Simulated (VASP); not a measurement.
Al2GaP3: geometry relaxation (part 3 of 3)

Al2GaP3 (P4mm, 6 atoms in the cell); Kohn-Sham DFT of a periodic cell, PBE, VASP PAW PBE potentials, recommended, no spin polarisation (VASP 6.6.1); cutoff 520 eV, 4×4×2 k-mesh, Gaussian smearing of 0.15 eV. The structure was made by swapping elements on the sites of another compound; it need not be a known phase.

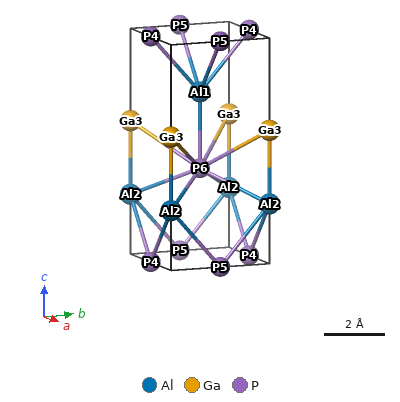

**Figure 1.** The geometry at step 6, counting from 0 (ball-and-stick view of the cell of the calculation, seen slightly off an axis; atoms are numbered from 1 in the order of the input).

### Parts of OUTCAR, continued
```
 -----------------------------------------------------------------------------------
      1.77577      1.77577      5.72930         0.000000     -0.000000      0.034234
      0.00000     -0.00000      2.00052        -0.000000      0.000000     -0.109461
      0.00000     -0.00000      4.56015         0.000000     -0.000000      0.007792
      1.77577     -0.00000      0.01147         0.000000     -0.000000      0.013738
      0.00000      1.77577      0.01147         0.000000     -0.000000      0.013738
      1.77577      1.77577      3.12139         0.000000     -0.000000      0.039959
 -----------------------------------------------------------------------------------
    total drift:                                0.000000      0.000000     -0.011975

  FREE ENERGIE OF THE ION-ELECTRON SYSTEM (eV)
  ---------------------------------------------------
  free  energy   TOTEN  =       -25.9164937453 eV

  energy  without entropy=      -25.9019508998  energy(sigma->0) =      -25.90922232

--------------------------------------- Ionic step       12  -------------------------------------------

 number of electron      33.9999949 magnetization

 Free energy of the ion-electron system (eV)
  ---------------------------------------------------
  ext. energy  EPLUGINS =         0.00000000
  ---------------------------------------------------
  free energy    TOTEN  =       -25.91954532 eV

  energy without entropy =      -25.90450597  energy(sigma->0) =      -25.91202564

 E-fermi :   8.1644     XC(G=0): -10.7716

 val. band max:        8.0688260810   @ k =   0.2500   0.2500   0.5000
 cond. band min:       8.1781387493   @ k =   0.0000   0.0000   0.5000
 fundamental gap:      0.1093126682
 Fermi energy:         8.1644466707

 k-point     1 :       0.0000    0.0000    0.0000
  band No.  band energies     occupation
      1      -6.9808      2.00000
      2      -6.8613      2.00000
      3      -6.8532      2.00000
      4      -6.8208      2.00000
      5      -6.8208      2.00000
      6      -6.8186      2.00000
      7      -4.2146      2.00000
      8      -1.3339      2.00000
      9       2.2116      2.00000
     10       3.2289      2.00000
     11       3.4434      2.00000
     12       3.4434      2.00000
     13       5.0086      2.00000
     14       6.4646      2.00000
     15       6.4646      2.00000
     16       6.7343      2.00000
     17       8.2722      0.30955
     18       9.1071      0.00000
     19       9.6327      0.00000
     20       9.6327      0.00000
     21      10.4875      0.00000

 k-point     2 :       0.2500    0.0000    0.0000
  band No.  band energies     occupation
      1      -6.8700      2.00000
      2      -6.8460      2.00000
      3      -6.8348      2.00000
      4      -6.8336      2.00000
      5      -6.8187      2.00000
      6      -6.2744      2.00000
      7      -3.6077      2.00000
      8      -1.0975      2.00000
      9      -0.5877      2.00000
     10       2.2289      2.00000
     11       4.0972      2.00000
     12       4.2230      2.00000
     13       4.9236      2.00000
     14       5.6489      2.00000
     15       5.8858      2.00000
     16       7.0195      2.00000
     17       8.6661      0.00000
     18       9.0149      0.00000
     19       9.1626      0.00000
     20      10.4262      0.00000
     21      10.4781      0.00000

 k-point     3 :       0.5000    0.0000    0.0000
  band No.  band energies     occupation
      1      -6.8688      2.00000
      2      -6.8627      2.00000
      3      -6.8484      2.00000
      4      -6.8166      2.00000
      5      -6.8045      2.00000
      6      -4.3076      2.00000
      7      -4.2420      2.00000
      8      -2.4985      2.00000
      9       0.0042      2.00000
     10       1.3948      2.00000
     11       1.6904      2.00000
     12       5.5191      2.00000
     13       6.0340      2.00000
     14       6.0561      2.00000
     15       6.3685      2.00000
     16       7.3868      2.00000
     17       7.8179      1.99892
     18       7.8441      1.99747
     19       7.9192      1.97921
     20       8.8303      0.00000
     21      10.9920      0.00000

 k-point     4 :       0.2500    0.2500    0.0000
  band No.  band energies     occupation
      1      -6.8635      2.00000
      2      -6.8507      2.00000
      3      -6.8425      2.00000
      4      -6.8354      2.00000
      5      -6.8150      2.00000
      6      -5.6081      2.00000
      7      -3.0246      2.00000
      8      -1.2196      2.00000
      9       0.0084      2.00000
     10       1.0560      2.00000
     11       2.5382      2.00000
     12       4.1825      2.00000
     13       4.9182      2.00000
     14       5.2463      2.00000
     15       5.3690      2.00000
     16       6.0564      2.00000
     17       6.8097      2.00000
     18       9.1373      0.00000
     19       9.2080      0.00000
     20       9.8917      0.00000
     21      11.4915      0.00000

 k-point     5 :       0.5000    0.2500    0.0000
  band No.  band energies     occupation
      1      -6.8879      2.00000
      2      -6.8581      2.00000
      3      -6.8427      2.00000
      4      -6.8335      2.00000
      5      -6.7880      2.00000
      6      -3.7028      2.00000
      7      -3.6461      2.00000
      8      -2.0255      2.00000
      9       0.6876      2.00000
     10       1.8964      2.00000
     11       2.0772      2.00000
     12       2.5351      2.00000
     13       2.6555      2.00000
     14       4.7661      2.00000
     15       5.9347      2.00000
     16       6.2785      2.00000
     17       7.0475      2.00000
     18       8.3722      0.05017
     19       8.7750      0.00000
     20       8.8429      0.00000
     21       9.7337      0.00000

 [... the levels of 6 k-points are left out ...]

 k-point    12 :       0.5000    0.5000    0.5000
  band No.  band energies     occupation
      1      -6.9221      2.00000
      2      -6.8506      2.00000
      3      -6.8506      2.00000
      4      -6.8304      2.00000
      5      -6.7639      2.00000
      6      -2.5643      2.00000
      7      -2.5643      2.00000
      8      -1.4801      2.00000
      9      -0.0284      2.00000
     10      -0.0125      2.00000
     11       2.4108      2.00000
     12       2.4172      2.00000
     13       2.4172      2.00000
     14       4.9940      2.00000
     15       5.4161      2.00000
     16       5.4161      2.00000
     17       6.7140      2.00000
     18       6.7140      2.00000
     19       6.7397      2.00000
     20       6.9990      2.00000
     21       7.9605      1.94547

------------------------ aborting loop because EDIFF is reached ----------------------------------------

  FORCE on cell =-STRESS in cart. coord.  units (eV):
  Direction    XX          YY          ZZ          XY          YZ          ZX
  --------------------------------------------------------------------------------------
  -------------------------------------------------------------------------------------
  Total        0.1290041      0.1290041     -0.3606271      0.0000000     -0.0000000      0.0000000
  in kB        2.1192766      2.1192766     -5.9243731      0.0000000     -0.0000000      0.0000000
  external PRESSURE =      -0.5619400 kB  Pullay stress =       0.0000000 kB

 VOLUME and BASIS-vectors are now :
 -----------------------------------------------------------------------------
  energy-cutoff  :      520.00
  volume of cell :       97.53
      direct lattice vectors                 reciprocal lattice vectors
     3.559682856  0.000000000 -0.000000000     0.280923903  0.000000000 -0.000000000
     0.000000000  3.559682856  0.000000000     0.000000000  0.280923903  0.000000000
     0.000000000 -0.000000000  7.696689756     0.000000000  0.000000000  0.129925985

 POSITION                                       TOTAL-FORCE (eV/Angst)
 -----------------------------------------------------------------------------------
      1.77984      1.77984      5.71668         0.000000     -0.000000      0.025134
      0.00000     -0.00000      1.98784        -0.000000      0.000000     -0.070876
      0.00000      3.55968      4.54822         0.000000     -0.000000      0.020438
      1.77984     -0.00000      0.01230        -0.000000      0.000000     -0.007452
      3.55968      1.77984      0.01230        -0.000000      0.000000     -0.007452
      1.77984      1.77984      3.11603         0.000000     -0.000000      0.040209
 -----------------------------------------------------------------------------------
    total drift:                                0.000000      0.000000     -0.010071

  FREE ENERGIE OF THE ION-ELECTRON SYSTEM (eV)
  ---------------------------------------------------
  free  energy   TOTEN  =       -25.9195453193 eV

  energy  without entropy=      -25.9045059703  energy(sigma->0) =      -25.91202564

 reached required accuracy - stopping structural energy minimisation
```

### CONTCAR
```
Al2GaP3
   1.00000000000000
     3.5596828556899118    0.0000000000000000   -0.0000000000000000
     0.0000000000000000    3.5596828556899118    0.0000000000000000
     0.0000000000000000   -0.0000000000000000    7.6966897562425043
  Al              Ga              P
     2     1     3
Direct
     0.5000000000000000    0.5000000000000000    0.7427455417486319
     0.0000000000000000    0.0000000000000000    0.2582725047762210
     0.0000000000000000    1.0000000000000000    0.5909321870777053
     0.5000000000000000    0.0000000000000000    0.0015977914827573
     1.0000000000000000    0.5000000000000000    0.0015977914827573
     0.5000000000000000    0.5000000000000000    0.4048532234319190

  0.00000000E+00  0.00000000E+00  0.00000000E+00
  0.00000000E+00  0.00000000E+00  0.00000000E+00
  0.00000000E+00  0.00000000E+00  0.00000000E+00
  0.00000000E+00  0.00000000E+00  0.00000000E+00
  0.00000000E+00  0.00000000E+00  0.00000000E+00
  0.00000000E+00  0.00000000E+00  0.00000000E+00
```

### Trajectory as extended XYZ (Å, eV, eV/Å), 12 frames, from step=0 to step=11
```
6
Lattice="3.5835 0.0000 0.0000 0.0000 3.5835 0.0000 0.0000 0.0000 7.6077" Properties=species:S:1:pos:R:3:forces:R:3 step=0 energy=-25.73799
Al    1.7917    1.7917    5.5430    0.0000   0.0000   0.1780
Al    0.0000    0.0000    2.0559    0.0000   0.0000   0.0942
Ga    0.0000    0.0000    4.7559    0.0000   0.0000  -0.7884
P     1.7917    0.0000    7.5967    0.0000   0.0000   0.0473
P     0.0000    1.7917    7.5967    0.0000   0.0000   0.0473
P     1.7917    1.7917    2.8825    0.0000   0.0000   0.4217
6
Lattice="3.5887 0.0000 0.0000 0.0000 3.5887 0.0000 0.0000 -0.0000 7.6038" Properties=species:S:1:pos:R:3:forces:R:3 step=1 energy=-25.77599
Al    1.7943    1.7943    5.5487    0.0000   0.0000   0.1879
Al    3.5887    0.0000    2.0594    0.0000   0.0000  -0.0601
Ga    3.5887    0.0000    4.7155    0.0000   0.0000  -0.5884
P     1.7943    0.0000    7.5952    0.0000   0.0000   0.0191
P     3.5887    1.7943    7.5952    0.0000   0.0000   0.0191
P     1.7943    1.7943    2.9013    0.0000   0.0000   0.4224
6
Lattice="3.6042 0.0000 0.0000 0.0000 3.6042 0.0000 0.0000 -0.0000 7.5922" Properties=species:S:1:pos:R:3:forces:R:3 step=2 energy=-25.83274
Al    1.8021    1.8021    5.5660    0.0000   0.0000   0.2669
Al    0.0000    0.0000    2.0699    0.0000   0.0000  -0.7421
Ga    0.0000    3.6042    4.5944    0.0000   0.0000   0.1394
P     1.8021    0.0000    7.5904    0.0000   0.0000   0.0153
P     0.0000    1.8021    7.5904    0.0000   0.0000   0.0153
P     1.8021    1.8021    2.9578    0.0000   0.0000   0.3052
6
Lattice="3.5921 0.0000 -0.0000 0.0000 3.5921 0.0000 0.0000 -0.0000 7.6003" Properties=species:S:1:pos:R:3:forces:R:3 step=3 energy=-25.85523
Al    1.7961    1.7961    5.5837    0.0000   0.0000   0.2423
Al    0.0000    0.0000    2.0591    0.0000   0.0000  -0.7341
Ga    3.5921    0.0000    4.5758    0.0000   0.0000   0.2040
P     1.7961    0.0000    0.0001    0.0000   0.0000   0.0227
P     0.0000    1.7961    0.0001    0.0000   0.0000   0.0227
P     1.7961    1.7961    2.9818    0.0000   0.0000   0.2425
6
Lattice="3.5742 0.0000 -0.0000 0.0000 3.5742 0.0000 0.0000 -0.0000 7.6123" Properties=species:S:1:pos:R:3:forces:R:3 step=4 energy=-25.87966
Al    1.7871    1.7871    5.6100    0.0000   0.0000   0.2082
Al    0.0000    0.0000    2.0430    0.0000   0.0000  -0.7163
Ga    0.0000    3.5742    4.5483    0.0000   0.0000   0.2809
P     1.7871    0.0000    0.0029    0.0000   0.0000   0.0361
P     3.5742    1.7871    0.0029    0.0000   0.0000   0.0361
P     1.7871    1.7871    3.0174    0.0000   0.0000   0.1550
6
Lattice="3.5385 0.0000 -0.0000 0.0000 3.5385 0.0000 0.0000 -0.0000 7.6363" Properties=species:S:1:pos:R:3:forces:R:3 step=5 energy=-25.89038
Al    1.7692    1.7692    5.6627    0.0000   0.0000   0.1084
Al    0.0000    0.0000    2.0108    0.0000   0.0000  -0.6809
Ga    0.0000    0.0000    4.4929    0.0000   0.0000   0.5383
P     1.7692    0.0000    0.0087    0.0000   0.0000   0.0460
P     0.0000    1.7692    0.0087    0.0000   0.0000   0.0460
P     1.7692    1.7692    3.0887    0.0000   0.0000  -0.0578
6
Lattice="3.5495 0.0000 -0.0000 0.0000 3.5495 0.0000 0.0000 -0.0000 7.6289" Properties=species:S:1:pos:R:3:forces:R:3 step=6 energy=-25.89301
Al    1.7747    1.7747    5.6465    0.0000   0.0000   0.1547
Al    0.0000    0.0000    2.0207    0.0000   0.0000  -0.6814
Ga    0.0000    0.0000    4.5099    0.0000   0.0000   0.3788
P     1.7747    0.0000    0.0069    0.0000   0.0000   0.0597
P     0.0000    1.7747    0.0069    0.0000   0.0000   0.0597
P     1.7747    1.7747    3.0668    0.0000   0.0000   0.0285
6
Lattice="3.5511 0.0000 -0.0000 0.0000 3.5511 0.0000 0.0000 -0.0000 7.6984" Properties=species:S:1:pos:R:3:forces:R:3 step=7 energy=-25.91546
Al    1.7755    1.7755    5.7117    0.0000   0.0000   0.0504
Al    0.0000    0.0000    2.0049    0.0000   0.0000  -0.2293
Ga    0.0000    0.0000    4.5495    0.0000   0.0000   0.1213
P     1.7755    0.0000    0.0105    0.0000   0.0000   0.0160
P     0.0000    1.7755    0.0105    0.0000   0.0000   0.0160
P     1.7755    1.7755    3.1097    0.0000   0.0000   0.0256
6
Lattice="3.5514 0.0000 -0.0000 0.0000 3.5514 0.0000 0.0000 -0.0000 7.7109" Properties=species:S:1:pos:R:3:forces:R:3 step=8 energy=-25.91638
Al    1.7757    1.7757    5.7235    0.0000   0.0000   0.0364
Al    0.0000    0.0000    2.0020    0.0000   0.0000  -0.1513
Ga    0.0000    0.0000    4.5566    0.0000   0.0000   0.0582
P     1.7757    0.0000    0.0111    0.0000   0.0000   0.0120
P     0.0000    1.7757    0.0111    0.0000   0.0000   0.0120
P     1.7757    1.7757    3.1175    0.0000   0.0000   0.0328
6
Lattice="3.5520 0.0000 -0.0000 0.0000 3.5520 0.0000 0.0000 -0.0000 7.7361" Properties=species:S:1:pos:R:3:forces:R:3 step=9 energy=-25.91551
Al    1.7760    1.7760    5.7471    0.0000   0.0000   0.0040
Al    0.0000    0.0000    1.9962    0.0000   0.0000  -0.0041
Ga    0.0000    3.5520    4.5709    0.0000   0.0000  -0.0280
P     1.7760    0.0000    0.0125    0.0000   0.0000  -0.0014
P     3.5520    1.7760    0.0125    0.0000   0.0000  -0.0014
P     1.7760    1.7760    3.1331    0.0000   0.0000   0.0309
6
Lattice="3.5515 0.0000 -0.0000 0.0000 3.5515 0.0000 0.0000 -0.0000 7.7172" Properties=species:S:1:pos:R:3:forces:R:3 step=10 energy=-25.91649
Al    1.7758    1.7758    5.7293    0.0000   0.0000   0.0342
Al    0.0000    0.0000    2.0005    0.0000   0.0000  -0.1095
Ga    0.0000    0.0000    4.5602    0.0000   0.0000   0.0078
P     1.7758    0.0000    0.0115    0.0000   0.0000   0.0137
P     0.0000    1.7758    0.0115    0.0000   0.0000   0.0137
P     1.7758    1.7758    3.1214    0.0000   0.0000   0.0400
6
Lattice="3.5597 0.0000 -0.0000 0.0000 3.5597 0.0000 0.0000 -0.0000 7.6967" Properties=species:S:1:pos:R:3:forces:R:3 step=11 energy=-25.91955
Al    1.7798    1.7798    5.7167    0.0000   0.0000   0.0251
Al    0.0000    0.0000    1.9878    0.0000   0.0000  -0.0709
Ga    0.0000    3.5597    4.5482    0.0000   0.0000   0.0204
P     1.7798    0.0000    0.0123    0.0000   0.0000  -0.0075
P     3.5597    1.7798    0.0123    0.0000   0.0000  -0.0075
P     1.7798    1.7798    3.1160    0.0000   0.0000   0.0402
```

The run was set up as follows.

### INCAR
```
PREC     = Normal         # precision mode
ENCUT    = 520            # plane-wave cutoff, eV
EDIFF    = 1E-4           # SCF threshold, eV
ISMEAR   = 0              # smearing method
SIGMA    = 0.15           # smearing width, eV
LREAL    = F              # projectors in reciprocal space
LASPH    = T              # aspherical terms in the spheres
NELM     = 60             # most SCF steps
ALGO     = Fast           # electronic algorithm
ISIF     = 3              # what is computed and relaxed
LWAVE    = F              # write WAVECAR
LCHARG   = F              # write CHGCAR
GGA      = PE             # functional
IBRION   = 2              # ionic algorithm
NSW      = 24             # ionic steps
EDIFFG   = -0.08          # ionic threshold
```

### KPOINTS
```
regular mesh
0
Gamma
  4 4 2
```

### POSCAR
```
Al2GaP3
1.0
    3.5834826800      0.0000000000      0.0000000000
    0.0000000000      3.5834826800      0.0000000000
    0.0000000000      0.0000000000      7.6076845400
Al Ga P
2 1 3
Direct
    0.5000000000      0.5000000000      0.7286009800
    0.0000000000      0.0000000000      0.2702390000
    0.0000000000      0.0000000000      0.6251500200
    0.5000000000      0.0000000000      0.9985610200
    0.0000000000      0.5000000000      0.9985610200
    0.5000000000      0.5000000000      0.3788870000
```

Run as:
```bash
cat potpaw_PBE.64/Al/POTCAR potpaw_PBE.64/Ga_d/POTCAR potpaw_PBE.64/P/POTCAR > POTCAR
mpirun -np 1 vasp_std > vasp.out
```

### Key numbers

```tsv
quantity	value
outcome	converged
space group (tolerance 0.01 Å)	P4mm (99)
electrons treated	34
free energy	−25.9195 eV
gap on the k-point mesh	none (metallic)
pressure	−0.06 GPa
final volume	97.53 Å³
largest force (length of the vector) at the end	0.071 eV/Å
final cell	a = 3.560 Å, b = 3.560 Å, c = 7.697 Å, α = 90.00°, β = 90.00°, γ = 90.00°
hardware	1 thread of Intel Xeon @ 2.50GHz (Skylake/Cascade Lake), 176 GiB of memory available, shared host
wall time	83 s
peak memory	0.16 GiB
```

A second look at the settings:

The output of the VASP run above holds a warning:

```
Your highest band is occupied at some k-points! Unless you are
performing a calculation for an insulator or semiconductor, without
unoccupied bands, you have included TOO FEW BANDS!! Please increase
the parameter NBANDS in file INCAR to ensure that the highest band
is unoccupied at all k-points. It is always recommended to include
a few unoccupied bands to accelerate the convergence of
molecular-dynamics runs (even for insulators or semiconductors),
since the presence of unoccupied bands improves wavefunction
prediction and helps to suppress 'band-crossings'.
```

With 21 bands the highest one wasn't always empty. A run without an empty band can't tell whether further states should be occupied, and if they should, its results are off.

The run was repeated with this line in the INCAR, and nothing else changed:

```
NBANDS = 30
```

The warning no longer appears.

|  | first run | second run |
| --- | --- | --- |
| energy per atom, σ → 0 (eV) | -4.3187 | -4.3189 |
| relaxed volume per atom (Å³) | 16.25 | 16.25 |
| relaxed length of the first cell vector (Å) | 3.560 | 3.567 |
| relaxed length of the third cell vector (Å) | 7.697 | 7.660 |

Here the values hardly move, which could only be known by checking.

Both runs used VASP 6.6.1, the later one in a build with local bug fixes. The second took 67 s on one core of an Intel Xeon Platinum 8375C, on a shared host.
